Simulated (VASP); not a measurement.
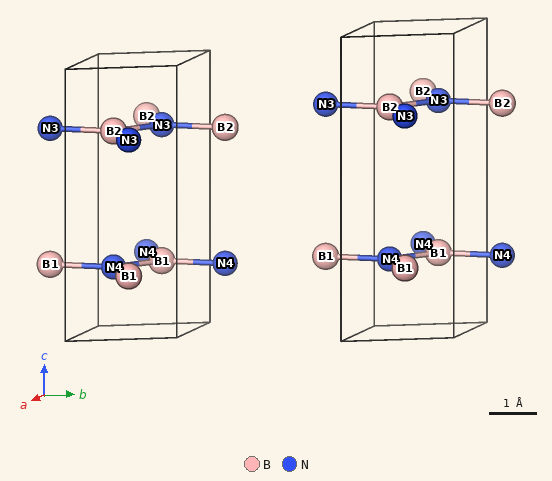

Two geometries of solid BN (set up in P6_3/mmc), drawn at one scale. One is the start of a relaxation, the other its converged end. The picture is a ball-and-stick view of the cell of the calculation, seen slightly off an axis.

Level of theory: Kohn-Sham DFT of a periodic cell, LDA, VASP PAW LDA potentials, recommended in VASP. Set-up: plane-wave cutoff 350 eV; k-point mesh 9 × 9 × 4; occupations gaussian; smearing width 0.02 eV; no spin polarisation.

### Which of the two is the end point?

The left one is the relaxed one. The run lets cell and atoms move. The energy falls by 45.0 meV per atom in 7 geometry steps. All forces vanish by symmetry, so only the cell relaxes. Pressure: −13.38 GPa at the start and −0.01 GPa at the end. The atoms keep their places relative to the cell (all moves are under 0.005 Å). The drawn cell changes as follows: a = b 2.498 → 2.475 Å (−0.9 %), c 6.636 → 5.932 Å (−10.6 %); the volume changes by −12.2 %. Among the contacts that change: B1–N4 1.442 → 1.429 Å. The space group stays P6_3/mmc (No. 194). At step 1 the optimiser overshot: the energy rose above the start, and the next steps came back. The volume changes by over a tenth within one run on a fixed set of plane waves, so the end point should be relaxed again from the new cell.

The LDA cell relaxation behind this (4 atoms in its input) needed 14 s (wall time) on one MPI rank of Intel Xeon 6975P-C (Granite Rapids). Command: `mpirun -np 1 vasp_std > vasp.out`. The host was shared, so the time is rough.

Refining the calculation:

There is a fault in the input of the VASP run above. ENCUT = 350 eV lies below the default cutoff (ENMAX) of the N potential. An incomplete basis shows most in the stress, where it acts as a false pressure (Pulay stress), and so also in a relaxed cell. The usual choice for stresses is about 1.3 times the largest ENMAX.

So the calculation was run again with this line in the INCAR, all else as before:

```
ENCUT = 520
```

|  | first run | second run |
| --- | --- | --- |
| relaxed volume per atom (Å³) | 7.87 | 8.68 |
| relaxed length of the first cell vector (Å) | 2.475 | 2.491 |
| relaxed length of the third cell vector (Å) | 5.932 | 6.461 |
| gap on the k mesh (eV) | 4.12 | 4.20 |

With the change the relaxed volume per atom grows by 0.81 Å³ (10 %) and the gap rises by 0.08 eV. As far as this setting goes, the second run's values are the better ones. The other settings and the input cell are as before, and weren't tested. The table's cell vectors are those of the input file, which needn't be the axes named or drawn above.

Both runs used VASP 6.6.1, the later one in a build with local bug fixes that don't change this comparison. The second took 58 s on one core of an Intel Xeon Platinum 8375C, on a shared host.
